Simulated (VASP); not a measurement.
## Geometry relaxation of NaTaO$_{2}$ (part 2 of 4)

NaTaO$_{2}$ (P1, 8 atoms in the cell); Kohn-Sham DFT of a periodic cell, PBE, VASP PAW PBE potentials, recommended, no spin polarisation (VASP 6.6.1); cutoff 520 eV, 4×7×7 k-mesh, Gaussian smearing of 0.05 eV. The structure was built on a prototype by a generator; it need not be a known phase.

Geometry of the input (Å; fractional positions):
```
3.1024  1.6101  11.4971
-1.4533  0.7771  5.7282
0.0248  -1.8156  5.7719
Na 0.0874  0.1853  0.1720
Na 0.5950  0.1465  0.1681
Ta 0.4989  0.9881  0.0007
Ta 0.0019  0.0265  0.9925
O  0.3163  0.6003  0.5599
O  0.7940  0.5976  0.6007
O  0.3780  0.6847  0.7806
O  0.8818  0.7392  0.7168
```

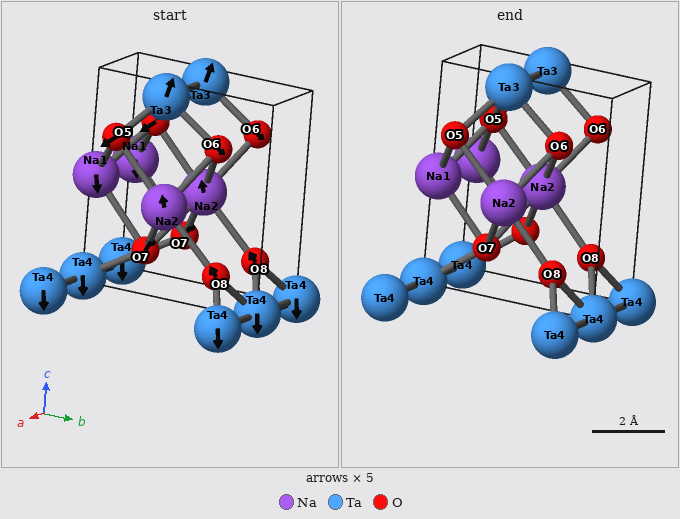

Before (left) and after (right) the relaxation, at one scale (ball-and-stick view of the reduced cell, repeated 2 × 1 × 1, seen slightly off an axis). The black arrows give the displacements (without the part carried along by the change of the cell), magnified 5 times. The largest move relative to the cell is that of O7, 0.15 Å. Largest moves by element: O 0.15 Å, Ta 0.12 Å, Na 0.11 Å. The drawn cell changes as follows: a 2.985 → 2.961 Å (−0.8 %), b 5.248 → 5.127 Å (−2.3 %), c 5.961 → 6.183 Å (+3.7 %), α 98.4° → 98.0°, β 102.7° → 103.8°, γ 90.6° → 90.0°; the volume changes by +0.2 %. Among the contacts that change: Ta3–O5 1.947 → 2.163 Å, Ta4–O8 1.994 → 2.167 Å, Ta3–O7 2.303 → 2.165 Å, Na1–O7 2.536 → 2.410 Å. Among the angles that change: Ta3–O5–Ta3 94.9° → 86.3°, Na2–O7–Ta4 127.1° → 135.4°, Ta4–O8–Ta4 94.2° → 86.2°. The space group (tolerance 0.01 Å) goes from P1 (No. 1) to Cc (No. 9). Over 21 geometry steps the energy falls by 1.150 eV per cell of the calculation. Largest force component: 3.9 eV/Å at the start, 0.028 eV/Å at the end. (Atoms are counted from 1 in the order of the input.)

Parts of OUTCAR
```
EDIFF = 1E-5
   EDIFFG = -0.03
   ENCUT = 520
   GGA = PE
   IBRION = 2
   ISIF = 3
   ISMEAR = 0
   ISYM = 0
   LASPH = T
   LREAL = Auto
   NELM = 80
   NSW = 110
   PREC = Normal

 ion  position               nearest neighbor table
   1  0.087  0.185  0.172-   6 2.29   5 2.32   5 2.33   4 2.93   3 3.15
   2  0.595  0.147  0.168-   6 2.33   7 2.34   6 2.35   3 2.98
   3  0.499  0.988  0.001-   5 1.95   7 2.07   6 2.08   5 2.10   8 2.25   7 2.30   4 2.97   2 2.98
                             4 3.02   4 3.06   4 3.06   1 3.15
   4  0.002  0.027  0.993-   8 1.99   8 2.08   7 2.14   6 2.19   6 2.22   5 2.28   1 2.93   3 2.97
                             3 3.02   3 3.06   3 3.06
   5  0.316  0.600  0.560-   3 1.95   3 2.10   4 2.28   1 2.32   1 2.33
   6  0.794  0.598  0.601-   3 2.08   4 2.19   4 2.22   1 2.29   2 2.33   2 2.35
   7  0.378  0.685  0.781-   3 2.07   4 2.14   3 2.30   2 2.34
   8  0.882  0.739  0.717-   4 1.99   4 2.08   3 2.25

IMPORTANT INFORMATION: All symmetrisations will be switched off!
NOSYMM: (Re-)initialisation of all symmetry stuff for point group C_1.

----------------------------------------------------------------------------------------

                                     Primitive cell

  volume of cell :      90.0316

  direct lattice vectors                    reciprocal lattice vectors
     3.102433250  1.610100190 11.497124520     0.165338543  0.094747550  0.029093810
    -1.453296990  0.777127740  5.728196400    -0.335078708  0.195733150  0.063007871
     0.024778340 -1.815607560  5.771934080     0.003201496 -0.382977746  0.052769726

  length of vectors
    12.016712817  5.960556489  6.050807203     0.192770283  0.393140176  0.386609425

  position of ions in fractional coordinates (direct lattice)
     0.087417830  0.185302310  0.171954110
     0.595001140  0.146537730  0.168103420
     0.498941550  0.988134530  0.000717400
     0.001894140  0.026533520  0.992534060
     0.316288120  0.600288240  0.559868800
     0.793982220  0.597588340  0.600689480
     0.377983660  0.684732510  0.780622100
     0.881753250  0.739178850  0.716804280

  ion indices of the primitive-cell ions
   primitive index   ion index
                 1           1
                 2           2
                 3           3
                 4           4
                 5           5
                 6           6
                 7           7
                 8           8

----------------------------------------------------------------------------------------

 KPOINTS: k-points

Automatic generation of k-mesh.
 Grid dimensions read from file:
 generate k-points for:    4    7    7

 Generating k-lattice:

  Cartesian coordinates                     Fractional coordinates (reciprocal lattice)
     0.041334636  0.023686888  0.007273453     0.250000000  0.000000000 -0.000000000
    -0.047868387  0.027961879  0.009001124    -0.000000000  0.142857143 -0.000000000
     0.000457357 -0.054711107  0.007538532    -0.000000000 -0.000000000  0.142857143

  Length of vectors
     0.048192571  0.056162882  0.055229918

  Shift w.r.t. Gamma in fractional coordinates (k-lattice)
     0.000000000  0.000000000  0.000000000

 Subroutine IBZKPT returns following result:
 ===========================================

 Found     99 irreducible k-points:

 Following reciprocal coordinates:
            Coordinates               Weight
  0.000000  0.000000  0.000000      1.000000
  0.250000  0.000000  0.000000      2.000000
  0.500000  0.000000  0.000000      1.000000
  0.000000  0.142857  0.000000      2.000000
  0.250000  0.142857 -0.000000      2.000000
  0.500000  0.142857  0.000000      2.000000
 -0.250000  0.142857 -0.000000      2.000000
 -0.000000  0.285714  0.000000      2.000000
  0.250000  0.285714  0.000000      2.000000
  0.500000  0.285714  0.000000      2.000000
 -0.250000  0.285714  0.000000      2.000000
  0.000000  0.428571  0.000000      2.000000
  0.250000  0.428571 -0.000000      2.000000
  0.500000  0.428571  0.000000      2.000000
 -0.250000  0.428571 -0.000000      2.000000
  0.000000  0.000000  0.142857      2.000000
  0.250000  0.000000  0.142857      2.000000
  0.500000  0.000000  0.142857      2.000000
 -0.250000 -0.000000  0.142857      2.000000
 -0.000000  0.142857  0.142857      2.000000
  0.250000  0.142857  0.142857      2.000000
  0.500000  0.142857  0.142857      2.000000
 -0.250000  0.142857  0.142857      2.000000
  0.000000  0.285714  0.142857      2.000000
 [... further k-points ...]
   k-points           NKPTS =     99   k-points in BZ     NKDIM =     99   number of bands    NBANDS=     36
   number of dos      NEDOS =    301   number of ions     NIONS =      8
   total plane-waves  NPLWV =  90720
   dimension x,y,z NGX =    70 NGY =   36 NGZ =   36
   dimension x,y,z NGXF=   140 NGYF=   72 NGZF=   72
   ions per type =               2   2   4
   NGX,Y,Z   is equivalent  to a cutoff of   9.68, 10.04,  9.89 a.u.
   NGXF,Y,Z  is equivalent  to a cutoff of  19.37, 20.08, 19.78 a.u.
 SYSTEM =  unknown system
   PREC   = normal    normal or accurate (medium, high low for compatibility)
   ISTART =      0    job   : 0-new  1-cont  2-samecut
   ICHARG =      2    charge: 1-file 2-atom 10-const
   ISPIN  =      1    spin polarized calculation?
   LNONCOLLINEAR =      F non collinear calculations
   LSORBIT =      F    spin-orbit coupling
   LASPH  =      T    aspherical Exc in radial PAW
   ENCUT  =  520.0 eV  38.22 Ry    6.18 a.u.  22.34 11.08 11.25*2*pi/ulx,y,z
   NELM   =     80;   NELMIN=  2; NELMDL= -5     # of ELM steps
   EDIFF  = 0.1E-04   stopping-criterion for ELM
   LREAL  =      T    real-space projection
   EDIFFG = -.3E-01   stopping-criterion for IOM
   NSW    =    110    number of steps for IOM
   IBRION =      2    ionic relax: 0-MD 1-quasi-New 2-CG
   NFREE  =      1    steps in history (QN), initial steepest desc. (CG)
   ISIF   =      3    stress and relaxation
   ISYM   =      0    0-nonsym 1-usesym 2-fastsym
   POTIM  = 0.5000    time-step for ionic-motion
   TEBEG  =    0.0;   TEEND  =   0.0 temperature during run
   PSTRESS=    0.0 pullay stress
   NELECT =      60.0000    total number of electrons
   NUPDOWN=      -1.0000    fix difference up-down
   EMIN   =  10.00;   EMAX   =-10.00  energy-range for DOS
   EFERMI =   0.00;   METHOD = LEGACY
   ISMEAR =     0;   SIGMA  =   0.05  broadening in eV -4-tet -1-fermi 0-gaus
   EFERMI_NEDOS =   21; number of points for ismear=-14 and -15
   IALGO  =     68    algorithm
   IMIX   =      4    mixing-type and parameters
     AMIX     =   0.40;   BMIX     =  1.00
     AMIX_MAG =   1.60;   BMIX_MAG =  1.00
  volume/ion in A,a.u.               =      11.25        75.95
  Fermi-wavevector in a.u.,A,eV,Ry     =   1.429970  2.702252 27.821395  2.044815
  Thomas-Fermi vector in A             =   2.549866
   LORBIT       =      0    0 simple, 1 ext, 2 COOP (PROOUT), +10 PAW based schemes
   GGA     = PE    functional components
   LHFCALC =     F    Hartree Fock is set to
   AEXX    =    0.0000 exact exchange contribution
   IVDW    =     0    specifies the selected vdW correction
   LEPSILON=     F    determine dielectric tensor
   LRPA    =     F    only Hartree local field effects (RPA)
 conjugate gradient relaxation of ions
 non-spin polarized calculation
 RMM-DIIS sequential band-by-band and
 Gauss-broadening in eV      SIGMA  =   0.05
  energy-cutoff  :      520.00
  volume of cell :       90.03
 maximum number of plane-waves:      2455
   NGX = 45   NGY = 23   NGZ = 23

--------------------------------------- Ionic step        1  -------------------------------------------

 number of electron      60.0000002 magnetization

 Free energy of the ion-electron system (eV)
  ---------------------------------------------------
  ext. energy  EPLUGINS =         0.00000000
  ---------------------------------------------------
  free energy    TOTEN  =       -62.40801025 eV

  energy without entropy =      -62.40801025  energy(sigma->0) =      -62.40801025

------------------------ aborting loop because EDIFF is reached ----------------------------------------

  FORCE on cell =-STRESS in cart. coord.  units (eV):
  Direction    XX          YY          ZZ          XY          YZ          ZX
  --------------------------------------------------------------------------------------
  -------------------------------------------------------------------------------------
  Total        0.9967671      2.2901039     11.1752355     -1.8265409      3.7745453     -2.5257167
  in kB       17.7381992     40.7540710    198.8714770    -32.5046295     67.1707891    -44.9469721
  external PRESSURE =      85.7879158 kB  Pullay stress =       0.0000000 kB

 VOLUME and BASIS-vectors are now :
 -----------------------------------------------------------------------------
  energy-cutoff  :      520.00
  volume of cell :       90.03
      direct lattice vectors                 reciprocal lattice vectors
     3.102433250  1.610100190 11.497124520     0.165338543  0.094747550  0.029093810
    -1.453296990  0.777127740  5.728196400    -0.335078708  0.195733150  0.063007871
     0.024778340 -1.815607560  5.771934080     0.003201496 -0.382977746  0.052769726

 POSITION                                       TOTAL-FORCE (eV/Angst)
 -----------------------------------------------------------------------------------
      0.00617     -0.02745      3.05901         0.101170      0.043487     -0.100819
      1.63715      0.76668      8.65048        -0.029937     -0.104104      0.051812
      0.11190      1.56995     11.40076         0.526526      1.350471      3.946438
     -0.00809     -1.77838      5.90261         1.639144     -0.549161     -3.808332
      0.12274     -0.04075     10.30650        -0.748545     -2.448166     -3.135948
      1.60969      0.65218     16.01876         0.783240      0.442322     -0.909417
      0.19689     -0.27659     12.77371        -0.777964      1.307869      1.233200
      1.67910      0.69271     18.50914        -1.493634     -0.042718      2.723065
 -----------------------------------------------------------------------------------
    total drift:                                0.006005     -0.005483      0.001238

  FREE ENERGIE OF THE ION-ELECTRON SYSTEM (eV)
  ---------------------------------------------------
  free  energy   TOTEN  =       -62.4080102535 eV

  energy  without entropy=      -62.4080102535  energy(sigma->0) =      -62.40801025

--------------------------------------- Ionic step        2  -------------------------------------------

 number of electron      59.9999983 magnetization

------------------------ aborting loop because EDIFF is reached ----------------------------------------

  FORCE on cell =-STRESS in cart. coord.  units (eV):
  Direction    XX          YY          ZZ          XY          YZ          ZX
  --------------------------------------------------------------------------------------
  -------------------------------------------------------------------------------------
  Total       -7.4065773     -8.2475550    -10.5587683     -0.3179366     -0.7759704      0.5549925
  in kB     -121.1717366   -134.9301459   -172.7416374     -5.2014486    -12.6948891      9.0796873
  external PRESSURE =    -142.9478400 kB  Pullay stress =       0.0000000 kB

 VOLUME and BASIS-vectors are now :
 -----------------------------------------------------------------------------
  energy-cutoff  :      520.00
  volume of cell :       97.93
      direct lattice vectors                 reciprocal lattice vectors
     2.928235027  1.859858394 12.261315925     0.165804773  0.094638533  0.027604736
    -1.557837996  0.934251328  6.154045552    -0.330252881  0.188349472  0.050300858
    -0.042986296 -1.709574802  6.119203073    -0.000096979 -0.379053309  0.057519883

 POSITION                                       TOTAL-FORCE (eV/Angst)
 -----------------------------------------------------------------------------------
     -0.03512      0.04370      3.25922         0.170834      0.055959     -0.649965
      1.50536      0.95112      9.22853        -0.245007     -0.104689      0.434481
      1.45842     -0.72382     12.37257        -0.019513     -0.488349     -2.078836
     -1.55365     -0.76616     12.21616         0.056545      0.143878      2.052596
     -0.06578      0.06915     10.83464         0.180210      0.269866      2.131333
      1.40665      1.02829     17.04167        -0.256215      0.031851      1.034798
     -0.03279      0.07391     13.69075        -0.341394      0.299592     -1.073305
      1.32518      1.10678     19.88794         0.454541     -0.208108     -1.851103
 -----------------------------------------------------------------------------------
    total drift:                                0.003826      0.006892      0.000792

  FREE ENERGIE OF THE ION-ELECTRON SYSTEM (eV)
  ---------------------------------------------------
  free  energy   TOTEN  =       -62.5863290764 eV

  energy  without entropy=      -62.5863290764  energy(sigma->0) =      -62.58632908

--------------------------------------- Ionic step        3  -------------------------------------------

 number of electron      60.0000004 magnetization

------------------------ aborting loop because EDIFF is reached ----------------------------------------

  FORCE on cell =-STRESS in cart. coord.  units (eV):
  Direction    XX          YY          ZZ          XY          YZ          ZX
  --------------------------------------------------------------------------------------
  -------------------------------------------------------------------------------------
  Total       -4.7970229     -5.6396621     -1.1462940     -0.5368079      0.6000735     -0.5290241
  in kB      -81.9875965    -96.3894381    -19.5917117     -9.1747721     10.2560666     -9.0417358
  external PRESSURE =     -65.9895821 kB  Pullay stress =       0.0000000 kB

 VOLUME and BASIS-vectors are now :
 -----------------------------------------------------------------------------
  energy-cutoff  :      520.00
  volume of cell :       93.74
      direct lattice vectors                 reciprocal lattice vectors
     3.020356354  1.727778646 11.857188227     0.165564607  0.094686464  0.028365800
    -1.502553527  0.851159588  5.928843546    -0.332731861  0.192147366  0.056757189
    -0.007150292 -1.765648155  5.935556649     0.001614749 -0.381080837  0.055118145

 POSITION                                       TOTAL-FORCE (eV/Angst)
```

(Continued in part 3 of 4.)

Run time: the PBE cell relaxation behind this (8 atoms in its input) took 46 min (wall time) on 4 MPI ranks of Intel Xeon Platinum 8259CL (Skylake/Cascade Lake). Launch command: `mpirun -np 4 vasp_std > vasp.out`. The host was shared with other jobs.

A closer look at the VASP input:

There is a warning in the output of the VASP run above:

```
You have a (more or less) 'small supercell' and for smaller cells
it is recommended to use the reciprocal-space projection scheme!
The real-space optimization is not efficient for small cells and it
is also less accurate ...
Therefore, set LREAL=.FALSE. in the INCAR file.
```

LREAL = Auto evaluates the projectors on a real-space grid. That approximation is meant to save time in large cells, and LREAL = .FALSE. avoids its error.

So the calculation was run again with this line in the INCAR, and nothing else changed:

```
LREAL = .FALSE.
```

The warning no longer appears.

|  | first run | second run |
| --- | --- | --- |
| relaxed length of the second cell vector (Å) | 6.183 | 6.184 |
| relaxed length of the third cell vector (Å) | 6.184 | 6.184 |

Here the values hardly move, which could only be known by checking. The table's cell vectors are those of the input file, which needn't be the axes named or drawn above.

Both runs used VASP 6.6.1, the later one in a build with local bug fixes. The second took 51 min on one core of an Intel Xeon 6975P-C, on a shared host.
